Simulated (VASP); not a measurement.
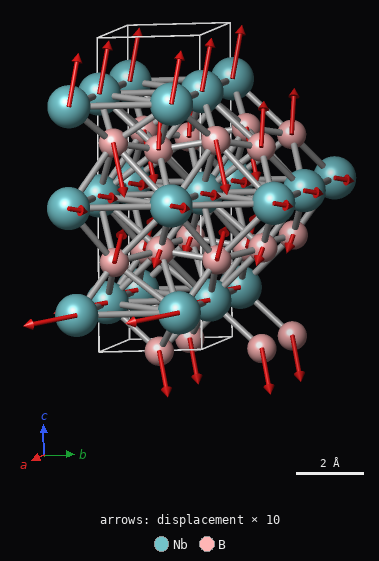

A relaxation of solid Nb3B5 (a generated structure, set up in P1). The starting structure is drawn; red arrows show the displacements (the part carried along by the change of the cell is left out), magnified 10 times.

Style: ball-and-stick. Shown: the cell of the calculation, repeated 2 × 2 × 1 with one cell outlined, slightly off an axis.

The run lets cell and atoms move.

Computed with Kohn-Sham DFT of a periodic cell, PBE, VASP PAW PBE potentials, recommended (VASP 6.6.1).

The input:
```
PREC = Normal ; ENCUT = 520
EDIFF = 1E-5 ; ISMEAR = 0
SIGMA = 0.15 ; LREAL = Auto
LASPH = True ; NELM = 80
ALGO = Fast ; ISIF = 3
LWAVE = False ; LCHARG = False
GGA = PE ; IBRION = 2
NSW = 110 ; EDIFFG = -0.03
ISYM = 0 ; KPAR = 2
```

Run as
```bash
cat potpaw_PBE.64/Nb_sv/POTCAR potpaw_PBE.64/B/POTCAR > POTCAR
mpirun -np 2 vasp_std > vasp.out
```

Question: What happened in the run?

Answer: The largest move relative to the cell is that of a B atom, 0.18 Å along [2 1 −1]. Largest moves by element: B 0.18 Å, Nb 0.18 Å. The volume changes by +0.4 %, with a 3.131 → 3.122 Å (−0.3 %), b 3.156 → 3.122 Å (−1.1 %), c 9.499 → 9.620 Å (+1.3 %), α 90.9° → 90.0°, β 88.8° → 90.0°, γ 120.5° → 120.0°. Among the contacts that change: B–Nb 2.076 → 2.407 Å, B–Nb 2.118 → 2.408 Å, B–Nb 2.608 → 2.356 Å, Nb–Nb 3.078 → 3.290 Å. Among the angles between lasting bonds that change: Nb–B–Nb 75.1° → 82.9°, Nb–B–Nb 75.5° → 82.9°, Nb–B–Nb 140.5° → 135.0°. The space group (tolerance 0.01 Å) goes from P1 (No. 1) to P-6m2 (No. 187). After 14 geometry steps the energy has fallen by 204 meV per atom. The largest force component goes from 4.1 to 0.022 eV/Å. The pressure goes from 9.52 to 0.08 GPa.

Time and hardware: the PBE cell relaxation behind this (8 atoms in its input) needed 17 min of wall time on 2 MPI ranks of Intel Xeon Platinum 8488C (Sapphire Rapids). The host was shared with other jobs, which can slow a run.

Refining the calculation:

There is a warning in the output of the VASP run above:

```
You have a (more or less) 'small supercell' and for smaller cells
it is recommended to use the reciprocal-space projection scheme!
The real-space optimization is not efficient for small cells and it
is also less accurate ...
Therefore, set LREAL=.FALSE. in the INCAR file.
```

LREAL = Auto evaluates the projectors on a real-space grid. That approximation is meant to save time in large cells, and LREAL = .FALSE. avoids its error.

So the calculation was run again with this line in the INCAR, and nothing else changed:

```
LREAL = .FALSE.
```

The warning no longer appears.

|  | first run | second run |
| --- | --- | --- |
| relaxed length of the first cell vector (Å) | 3.122 | 3.123 |
| relaxed length of the third cell vector (Å) | 9.620 | 9.622 |

Here the values hardly move, which could only be known by checking. The table's cell vectors are those of the input file, which needn't be the axes named or drawn above.

Both runs used VASP 6.6.1, the later one in a build with local bug fixes. The second took 16 min on one core of an Intel Xeon 6975P-C, on a shared host.
